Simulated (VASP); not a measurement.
Potential calculation, with input and output: MgS

System: MgS (Imm2, 4 atoms in the cell).
Method: Kohn-Sham DFT of a periodic cell, LDA, VASP PAW LDA potentials, recommended, no spin polarisation (VASP 6.6.1).

The structure was built on a prototype by a generator; it need not be a known phase.

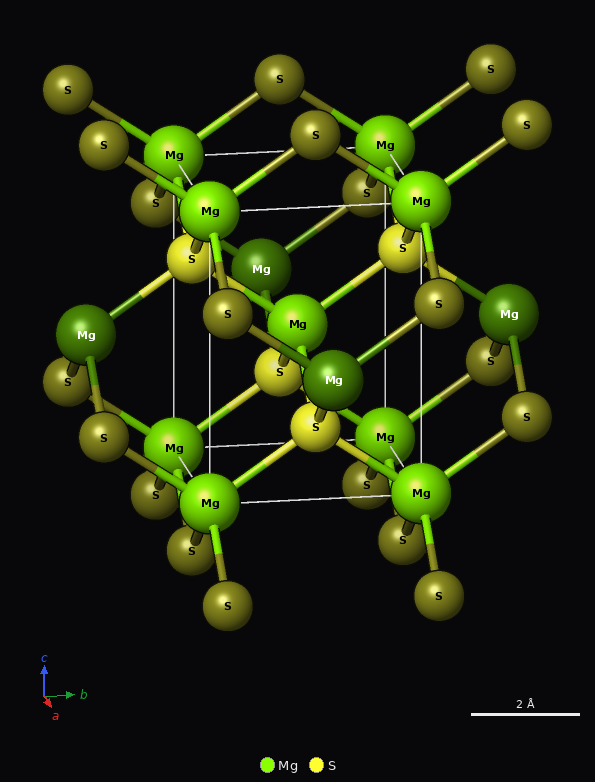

The structure (ball-and-stick view of the cell of the calculation, set on other vectors, seen slightly off an axis; neighbours outside the cell are drawn fainter). Near neighbours in the crystal (not all of them lie inside the picture): Mg has 4 S at 2.42 to 2.43 Å; S has 4 Mg at 2.42 to 2.43 Å.

INCAR
```
SYSTEM = MgS
PREC = Accurate
ENCUT = 220
EDIFF = 1E-6
ISMEAR = 0
SIGMA = 0.02
LREAL = .False.
LASPH = .True.
NELM = 80
ALGO = Normal
ISIF = 2
LWAVE = .False.
LCHARG = .True.
LVHAR = .True.
```

KPOINTS
```
regular mesh
0
Gamma
  3 3 3
  0 0 0
```

POSCAR
```
MgS                                     
1.0
    4.0096823499      0.0000000000      0.0000000000
    0.0000000000      5.6705471600      0.0000000000
    0.0000000000      0.0000000000      3.8558804163
  Mg              S             
     2     2
Direct
     0.0000000000000000    0.9963467329442478    1.0000000000000000
     0.5000000000000000    0.4963467329442477    0.5000000000000000
     0.0000000000000000    0.2536532670557523    0.5000000000000000
     0.5000000000000000    0.7536532670557522    0.0000000000000000
```

Machine: 1 thread of Intel Xeon (Granite Rapids), 64 GiB of memory available, shared host.

Launch command:
```bash
mpirun -np 1 vasp_std > vasp.out
```

OSZICAR
```
N       E                     dE             d eps       ncg     rms          rms(c)
DAV:   1     0.400966203175E+02    0.40097E+02   -0.38877E+03   192   0.524E+02
DAV:   2    -0.165087872324E+02   -0.56605E+02   -0.53049E+02   284   0.133E+02
DAV:   3    -0.197438249153E+02   -0.32350E+01   -0.32275E+01   240   0.351E+01
DAV:   4    -0.197762177069E+02   -0.32393E-01   -0.32385E-01   236   0.444E+00
DAV:   5    -0.197767417189E+02   -0.52401E-03   -0.52392E-03   244   0.521E-01    0.782E+00
DAV:   6    -0.187719979465E+02    0.10047E+01   -0.20999E+00   204   0.736E+00    0.612E+00
DAV:   7    -0.186561240545E+02    0.11587E+00   -0.42613E-01   244   0.334E+00    0.341E+00
DAV:   8    -0.186475687484E+02    0.85553E-02   -0.22918E-02   216   0.103E+00    0.621E-01
DAV:   9    -0.186472486335E+02    0.32011E-03   -0.13137E-03   252   0.218E-01    0.177E-01
DAV:  10    -0.186473385569E+02   -0.89923E-04   -0.12954E-04   216   0.780E-02    0.256E-02
DAV:  11    -0.186473421293E+02   -0.35724E-05   -0.33317E-06   240   0.128E-02    0.160E-02
DAV:  12    -0.186473421332E+02   -0.38872E-08   -0.71882E-07   152   0.535E-03
   1 F= -.18647342E+02 E0= -.18647342E+02  d E =-.123578E-23
```

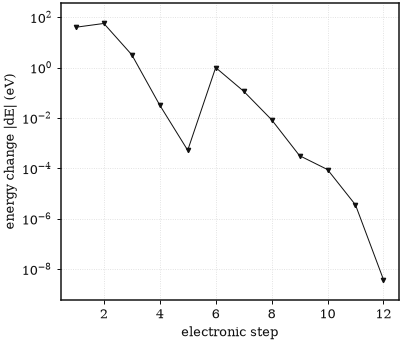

Convergence of the self-consistent field: energy change |dE| against the electronic step. It takes 12 electronic steps. The density is held fixed in the first few steps, and dE rises again when its update begins.

Parts of OUTCAR
```
SYSTEM = MgS
   PREC = Accurate
   ENCUT = 220
   EDIFF = 1E-6
   ISMEAR = 0
   LREAL = .False.
   LASPH = .True.
   NELM = 80
   ISIF = 2

 ion  position               nearest neighbor table
   1  0.000  0.996  0.000-   3 2.42   3 2.42   4 2.43   4 2.43
   2  0.500  0.496  0.500-   4 2.42   4 2.42   3 2.43   3 2.43
   3  0.000  0.254  0.500-   1 2.42   1 2.42   2 2.43   2 2.43
   4  0.500  0.754  0.000-   2 2.42   2 2.42   1 2.43   1 2.43

  LATTYP: Found a simple orthorhombic cell.
 ALAT       =     3.8558804163
 B/A-ratio  =     1.0398876306
 C/A-ratio  =     1.4706231905

  Lattice vectors:

 A1 = (   0.0000000000,   0.0000000000,   3.8558804163)
 A2 = (   4.0096823499,   0.0000000000,   0.0000000000)
 A3 = (   0.0000000000,   5.6705471600,   0.0000000000)

Analysis of symmetry for initial positions (statically):
=====================================================================
 Subroutine PRICEL returns following result:

  LATTYP: Found a body centered orthorhombic cell.
 ALAT       =     3.8558804163
 B/A-ratio  =     1.0398876306
 C/A-ratio  =     1.4706231905

  Lattice vectors:

 A1 = (  -2.0048411750,  -2.8352735800,  -1.9279402082)
 A2 = (   2.0048411750,  -2.8352735800,   1.9279402082)
 A3 = (  -2.0048411750,   2.8352735800,   1.9279402081)

   2 primitive cells build up your supercell.

 Routine SETGRP: Setting up the symmetry group for a
 simple orthorhombic supercell.

 Subroutine GETGRP returns: Found  4 space group operations
 (whereof  4 operations were pure point group operations)
 out of a pool of  8 trial point group operations.

The static configuration has the point symmetry C_2v.

Analysis of symmetry for dynamics (positions and initial velocities):
=====================================================================
 Subroutine PRICEL returns following result:

  LATTYP: Found a body centered orthorhombic cell.
 ALAT       =     3.8558804163
 B/A-ratio  =     1.0398876306
 C/A-ratio  =     1.4706231905

  Lattice vectors:

 A1 = (  -2.0048411750,  -2.8352735800,  -1.9279402082)
 A2 = (   2.0048411750,  -2.8352735800,   1.9279402082)
 A3 = (  -2.0048411750,   2.8352735800,   1.9279402081)

   2 primitive cells build up your supercell.

 Routine SETGRP: Setting up the symmetry group for a
 simple orthorhombic supercell.

 Subroutine GETGRP returns: Found  4 space group operations
 (whereof  4 operations were pure point group operations)
 out of a pool of  8 trial point group operations.

The dynamic configuration has the point symmetry C_2v.

 Subroutine INISYM returns: Found  4 space group operations
 (whereof  4 operations are pure point group operations),
 and found     2 'primitive' translations

----------------------------------------------------------------------------------------

                                     Primitive cell

  volume of cell :      43.8358

  direct lattice vectors                    reciprocal lattice vectors
    -2.004841175 -2.835273580 -1.927940208    -0.249396314 -0.176349825  0.000000000
     2.004841175 -2.835273580  1.927940208    -0.000000000 -0.176349825  0.259344142
    -2.004841175  2.835273580  1.927940208    -0.249396314  0.000000000  0.259344142

  length of vectors
     3.971790258  3.971790258  3.971790258     0.305446857  0.313621819  0.359802593

  position of ions in fractional coordinates (direct lattice)
     0.003653267  0.003653267  0.000000000
     0.746346733  0.246346733  0.500000000

  ion indices of the primitive-cell ions
   primitive index   ion index
                 1           1
                 2           4

----------------------------------------------------------------------------------------

 KPOINTS: regular mesh

Automatic generation of k-mesh.
 Grid dimensions read from file:
 generate k-points for:    3    3    3

 Generating k-lattice:

  Cartesian coordinates                     Fractional coordinates (reciprocal lattice)
     0.083132105  0.000000000  0.000000000     0.333333333  0.000000000  0.000000000
     0.000000000  0.058783275  0.000000000     0.000000000  0.333333333  0.000000000
     0.000000000  0.000000000  0.086448047     0.000000000  0.000000000  0.333333333

  Length of vectors
     0.083132105  0.058783275  0.086448047

  Shift w.r.t. Gamma in fractional coordinates (k-lattice)
     0.000000000  0.000000000  0.000000000

 Subroutine IBZKPT returns following result:
 ===========================================

 Found      8 irreducible k-points:

 Following reciprocal coordinates:
            Coordinates               Weight
  0.000000  0.000000  0.000000      1.000000
  0.333333  0.000000  0.000000      2.000000
  0.000000  0.333333  0.000000      2.000000
  0.333333  0.333333  0.000000      4.000000
  0.000000  0.000000  0.333333      2.000000
  0.333333  0.000000  0.333333      4.000000
  0.000000  0.333333  0.333333      4.000000
  0.333333  0.333333  0.333333      8.000000
   k-points           NKPTS =      8   k-points in BZ     NKDIM =      8   number of bands    NBANDS=     12
   number of dos      NEDOS =    301   number of ions     NIONS =      4
   total plane-waves  NPLWV =  11200
   dimension x,y,z NGX =    20 NGY =   28 NGZ =   20
   dimension x,y,z NGXF=    40 NGYF=   56 NGZF=   40
   ions per type =               2   2
   NGX,Y,Z   is equivalent  to a cutoff of   8.29,  8.21,  8.62 a.u.
   NGXF,Y,Z  is equivalent  to a cutoff of  16.58, 16.42, 17.25 a.u.
 SYSTEM =  MgS
   PREC   = accura    normal or accurate (medium, high low for compatibility)
   ISTART =      0    job   : 0-new  1-cont  2-samecut
   ICHARG =      2    charge: 1-file 2-atom 10-const
   ISPIN  =      1    spin polarized calculation?
   LNONCOLLINEAR =      F non collinear calculations
   LSORBIT =      F    spin-orbit coupling
   LASPH  =      T    aspherical Exc in radial PAW
   ENCUT  =  220.0 eV  16.17 Ry    4.02 a.u.   4.85  6.86  4.66*2*pi/ulx,y,z
   NELM   =     80;   NELMIN=  2; NELMDL= -5     # of ELM steps
   EDIFF  = 0.1E-05   stopping-criterion for ELM
   LREAL  =      F    real-space projection
   EDIFFG = 0.1E-04   stopping-criterion for IOM
   NSW    =      0    number of steps for IOM
   IBRION =     -1    ionic relax: 0-MD 1-quasi-New 2-CG
   NFREE  =      0    steps in history (QN), initial steepest desc. (CG)
   ISIF   =      2    stress and relaxation
   ISYM   =      2    0-nonsym 1-usesym 2-fastsym
   POTIM  = 0.5000    time-step for ionic-motion
   TEBEG  =    0.0;   TEEND  =   0.0 temperature during run
   PSTRESS=    0.0 pullay stress
   NELECT =      16.0000    total number of electrons
   NUPDOWN=      -1.0000    fix difference up-down
   EMIN   =  10.00;   EMAX   =-10.00  energy-range for DOS
   EFERMI =   0.00;   METHOD = LEGACY
   ISMEAR =     0;   SIGMA  =   0.02  broadening in eV -4-tet -1-fermi 0-gaus
   EFERMI_NEDOS =   21; number of points for ismear=-14 and -15
   IALGO  =     38    algorithm
   IMIX   =      4    mixing-type and parameters
     AMIX     =   0.40;   BMIX     =  1.00
     AMIX_MAG =   1.60;   BMIX_MAG =  1.00
  volume/ion in A,a.u.               =      21.92       147.91
  Fermi-wavevector in a.u.,A,eV,Ry     =   0.928600  1.754799 11.732275  0.862298
  Thomas-Fermi vector in A             =   2.054794
   LORBIT       =      0    0 simple, 1 ext, 2 COOP (PROOUT), +10 PAW based schemes
   GGA     = CA    functional components
   LHFCALC =     F    Hartree Fock is set to
   AEXX    =    0.0000 exact exchange contribution
   IVDW    =     0    specifies the selected vdW correction
   LEPSILON=     F    determine dielectric tensor
   LRPA    =     F    only Hartree local field effects (RPA)
 non-spin polarized calculation
 Gauss-broadening in eV      SIGMA  =   0.02
  energy-cutoff  :      220.00
  volume of cell :       87.67
 maximum number of plane-waves:       673
 NGX is ok and might be reduce to    20
   NGX =  9   NGY = 13   NGZ =  9

 number of electron      16.0000013 magnetization

 Free energy of the ion-electron system (eV)
  ---------------------------------------------------
  ext. energy  EPLUGINS =         0.00000000
  ---------------------------------------------------
  free energy    TOTEN  =       -18.64734213 eV

  energy without entropy =      -18.64734213  energy(sigma->0) =      -18.64734213

 E-fermi :   1.4339     XC(G=0):  -8.8896

 val. band max:        1.2964344357   @ k =   0.0000   0.0000   0.0000
 cond. band min:       4.4685485339   @ k =   0.0000   0.0000   0.0000
 fundamental gap:      3.1721140982
 Fermi energy:         1.4339409678

 k-point     1 :       0.0000    0.0000    0.0000
  band No.  band energies     occupation
      1     -10.2276      2.00000
      2      -9.2509      2.00000
      3      -1.9135      2.00000
      4      -0.0625      2.00000
      5       0.2937      2.00000
      6       1.0502      2.00000
      7       1.1086      2.00000
      8       1.2964      2.00000
      9       4.4685      0.00000
     10       4.7674      0.00000
     11       6.7648      0.00000
     12       8.7677      0.00000

 k-point     2 :       0.3333    0.0000    0.0000
  band No.  band energies     occupation
      1      -9.8415      2.00000
      2      -9.3171      2.00000
      3      -1.4693      2.00000
      4      -1.0502      2.00000
      5      -0.8265      2.00000
      6       0.3382      2.00000
      7       0.6557      2.00000
      8       1.1945      2.00000
      9       6.4495      0.00000
     10       6.6925      0.00000
     11       8.4072      0.00000
     12       8.4608      0.00000

 k-point     3 :       0.0000    0.3333    0.0000
  band No.  band energies     occupation
      1     -10.0123      2.00000
      2      -9.5283      2.00000
      3      -1.3588      2.00000
      4      -0.0003      2.00000
      5       0.1771      2.00000
      6       0.5140      2.00000
      7       0.7212      2.00000
      8       1.0146      2.00000
      9       5.5391      0.00000
     10       5.8219      0.00000
     11       7.1958      0.00000
     12       8.1910      0.00000

 k-point     4 :       0.3333    0.3333    0.0000
  band No.  band energies     occupation
      1      -9.7095      2.00000
      2      -9.4459      2.00000
      3      -1.9636      2.00000
      4      -1.5930      2.00000
      5       0.1011      2.00000
      6       0.7906      2.00000
      7       0.8376      2.00000
      8       1.0580      2.00000
      9       6.2326      0.00000
     10       6.8995      0.00000
     11       7.7181      0.00000
     12       8.8753      0.00000

 k-point     5 :       0.0000    0.0000    0.3333
  band No.  band energies     occupation
      1      -9.7949      2.00000
      2      -9.2618      2.00000
      3      -1.3822      2.00000
      4      -1.0026      2.00000
      5      -0.7699      2.00000
      6       0.3646      2.00000
      7       0.4139      2.00000
      8       0.9726      2.00000
      9       6.1811      0.00000
     10       6.5207      0.00000
     11       8.4179      0.00000
     12       8.6997      0.00000

 k-point     6 :       0.3333    0.0000    0.3333
  band No.  band energies     occupation
      1      -9.4990      2.00000
      2      -9.2124      2.00000
      3      -1.4787      2.00000
      4      -1.2838      2.00000
      5      -0.5584      2.00000
      6      -0.2288      2.00000
      7       0.2553      2.00000
      8       0.2621      2.00000
      9       5.5792      0.00000
     10       5.9305      0.00000
     11       7.0425      0.00000
     12       7.8587      0.00000

 k-point     7 :       0.0000    0.3333    0.3333
  band No.  band energies     occupation
      1      -9.6619      2.00000
      2      -9.3941      2.00000
      3      -1.8544      2.00000
      4      -1.4918      2.00000
      5       0.1038      2.00000
      6       0.5150      2.00000
      7       0.8150      2.00000
      8       0.8353      2.00000
      9       6.1005      0.00000
     10       6.5916      0.00000
     11       7.7979      0.00000
     12       8.8735      0.00000

 k-point     8 :       0.3333    0.3333    0.3333
  band No.  band energies     occupation
      1      -9.4211      2.00000
      2      -9.2772      2.00000
      3      -1.4351      2.00000
      4      -1.3994      2.00000
      5      -0.9734      2.00000
      6      -0.2619      2.00000
      7       0.3927      2.00000
      8       0.4098      2.00000
      9       6.2238      0.00000
     10       6.6303      0.00000
     11       8.1300      0.00000
     12       8.4499      0.00000

------------------------ aborting loop because EDIFF is reached ----------------------------------------

  FORCE on cell =-STRESS in cart. coord.  units (eV):
  Direction    XX          YY          ZZ          XY          YZ          ZX
  --------------------------------------------------------------------------------------
  -------------------------------------------------------------------------------------
  Total       -1.6691451     -1.6694465     -0.3100338      0.0000000      0.0000000      0.0000000
  in kB      -30.5032539    -30.5087634     -5.6657994      0.0000000      0.0000000      0.0000000
  external PRESSURE =     -22.2259389 kB  Pullay stress =       0.0000000 kB

 VOLUME and BASIS-vectors are now :
 -----------------------------------------------------------------------------
  energy-cutoff  :      220.00
  volume of cell :       87.67
      direct lattice vectors                 reciprocal lattice vectors
     4.009682350  0.000000000  0.000000000     0.249396314  0.000000000  0.000000000
     0.000000000  5.670547160  0.000000000     0.000000000  0.176349825  0.000000000
     0.000000000  0.000000000  3.855880416     0.000000000  0.000000000  0.259344142

 POSITION                                       TOTAL-FORCE (eV/Angst)
 -----------------------------------------------------------------------------------
      0.00000      5.64983      0.00000         0.000000     -0.004661      0.000000
      2.00484      2.81456      1.92794         0.000000     -0.004661      0.000000
      0.00000      1.43835      1.92794         0.000000      0.004661     -0.000000
      2.00484      4.27363      0.00000        -0.000000      0.004661     -0.000000
 -----------------------------------------------------------------------------------
    total drift:                                0.000000     -0.002419     -0.000003

  FREE ENERGIE OF THE ION-ELECTRON SYSTEM (eV)
  ---------------------------------------------------
  free  energy   TOTEN  =       -18.6473421332 eV

  energy  without entropy=      -18.6473421332  energy(sigma->0) =      -18.64734213
```

CONTCAR
```
MgS
   1.00000000000000
     4.0096823499000003    0.0000000000000000    0.0000000000000000
     0.0000000000000000    5.6705471599999999    0.0000000000000000
     0.0000000000000000    0.0000000000000000    3.8558804162999998
  Mg              S
     2     2
Direct
     0.0000000000000000    0.9963467329442466    0.0000000000000000
     0.5000000000000000    0.4963467329442466    0.5000000000000000
     0.0000000000000000    0.2536532670557534    0.5000000000000000
     0.5000000000000000    0.7536532670557534    0.0000000000000000

  0.00000000E+00  0.00000000E+00  0.00000000E+00
  0.00000000E+00  0.00000000E+00  0.00000000E+00
  0.00000000E+00  0.00000000E+00  0.00000000E+00
  0.00000000E+00  0.00000000E+00  0.00000000E+00
```

Summary

| quantity | value |
| --- | --- |
| outcome | converged |
| space group (tolerance 0.01 Å) | Imm2 (44) |
| electrons treated | 16 |
| free energy | −18.6473 eV |
| Fermi energy | 1.434 eV |
| gap on the k-point mesh | 3.17 eV |
| pressure | −2.22 GPa |
| largest force (length of the vector) | 0.005 eV/Å |
| wall time | 1.8 s |
| peak memory | 0.12 GiB |

A second look at the settings:

A setting needs another look in the VASP run above. ENCUT = 220 eV lies below the default cutoff (ENMAX) of the S potential. An incomplete basis shows most in the stress, where it acts as a false pressure (Pulay stress), and so also in a relaxed cell. The usual choice for stresses is about 1.3 times the largest ENMAX.

The run was repeated with this line in the INCAR, and nothing else changed:

```
ENCUT = 340
```

|  | first run | second run |
| --- | --- | --- |
| pressure (GPa) | -2.22 | -0.28 |
| gap on the k mesh (eV) | 3.17 | 3.18 |
| largest force on an atom (eV/Å) | 0.005 | 0.003 |

With the change the pressure rises by 1.94 GPa. As far as this setting goes, the second run's values are the better ones. The other settings and the input cell are as before, and weren't tested.

Both runs used VASP 6.6.1, the later one in a build with local bug fixes that don't change this comparison. The second took 3 s on one core of an Intel Xeon 6975P-C, on a shared host.
